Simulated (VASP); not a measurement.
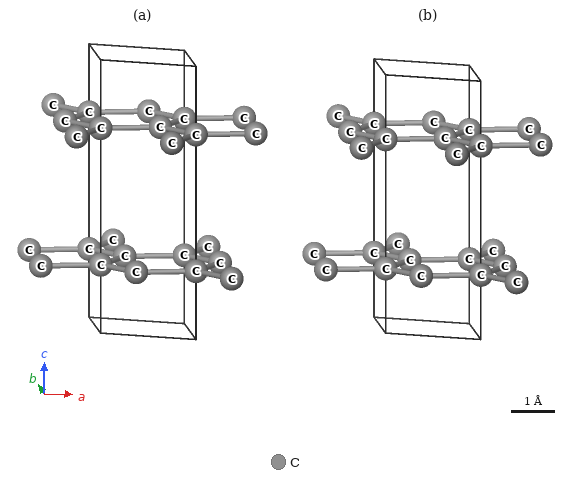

The structure of solid C (set up in P6_3/mmc) before (left) and after (right) a relaxation, at one scale.

A ball-and-stick model of the cell of the calculation, seen from a free direction.

The run lets cell and atoms move.

These are results of Kohn-Sham DFT of a periodic cell, PBE with D3(BJ), VASP PAW PBE potentials, recommended in VASP, not measurements.

The input:
```
SYSTEM = C
ALGO = Normal ; EDIFF = 1E-7
EDIFFG = -0.002 ; ENCUT = 350
GGA = PE ; IBRION = 2
ISIF = 3 ; ISMEAR = 0
IVDW = 12 ; LASPH = .True.
LCHARG = .False. ; LREAL = .False.
LWAVE = .False. ; NELM = 80
NSW = 80 ; PREC = Accurate
SIGMA = 0.02
```

Command:
```bash
cat potpaw_PBE.64/C/POTCAR > POTCAR
mpirun -np 1 vasp_std > vasp.out
```

What changed between the two?

Answer. No atom moves by more than 0.005 Å relative to the cell. Cell: a = b 2.460 → 2.457 Å (−0.1 %), c 6.534 → 6.175 Å (−5.5 %). Volume −5.7 %. The space group stays P6_3/mmc (No. 194). After 12 geometry steps the energy has fallen by 10.6 meV per atom. All forces vanish by symmetry, so only the cell relaxes. The pressure goes from −3.98 to −0.03 GPa. It ran on 1 thread of Intel(R) Xeon(R) Platinum 8488C (Sapphire Rapids), on a shared host.

Timing: the PBE+D3(BJ) cell relaxation behind this (4 atoms in its input) needed 88 s on one MPI rank of Intel Xeon Platinum 8488C (Sapphire Rapids). The machine was shared, so the time is rough.

Refining the calculation:

There is a fault in the input of the VASP run above. ENCUT = 350 eV lies below the default cutoff (ENMAX) of the C potential. An incomplete basis shows most in the stress, where it acts as a false pressure (Pulay stress), and so also in a relaxed cell. The usual choice for stresses is about 1.3 times the largest ENMAX.

So the calculation was run again with this line in the INCAR, and nothing else changed:

```
ENCUT = 520
```

|  | first run | second run |
| --- | --- | --- |
| relaxed volume per atom (Å³) | 8.07 | 8.84 |
| relaxed length of the first cell vector (Å) | 2.457 | 2.466 |
| relaxed length of the third cell vector (Å) | 6.175 | 6.712 |

With the change the relaxed volume per atom grows by 0.77 Å³ (9.5 %). As far as this setting goes, the second run's values are the better ones. The other settings and the input cell are as before, and weren't tested.

Both runs used VASP 6.6.1, the later one in a build with local bug fixes that don't change this comparison. The second took 60 s on one core of an Intel Xeon Platinum 8259CL, on a shared host.
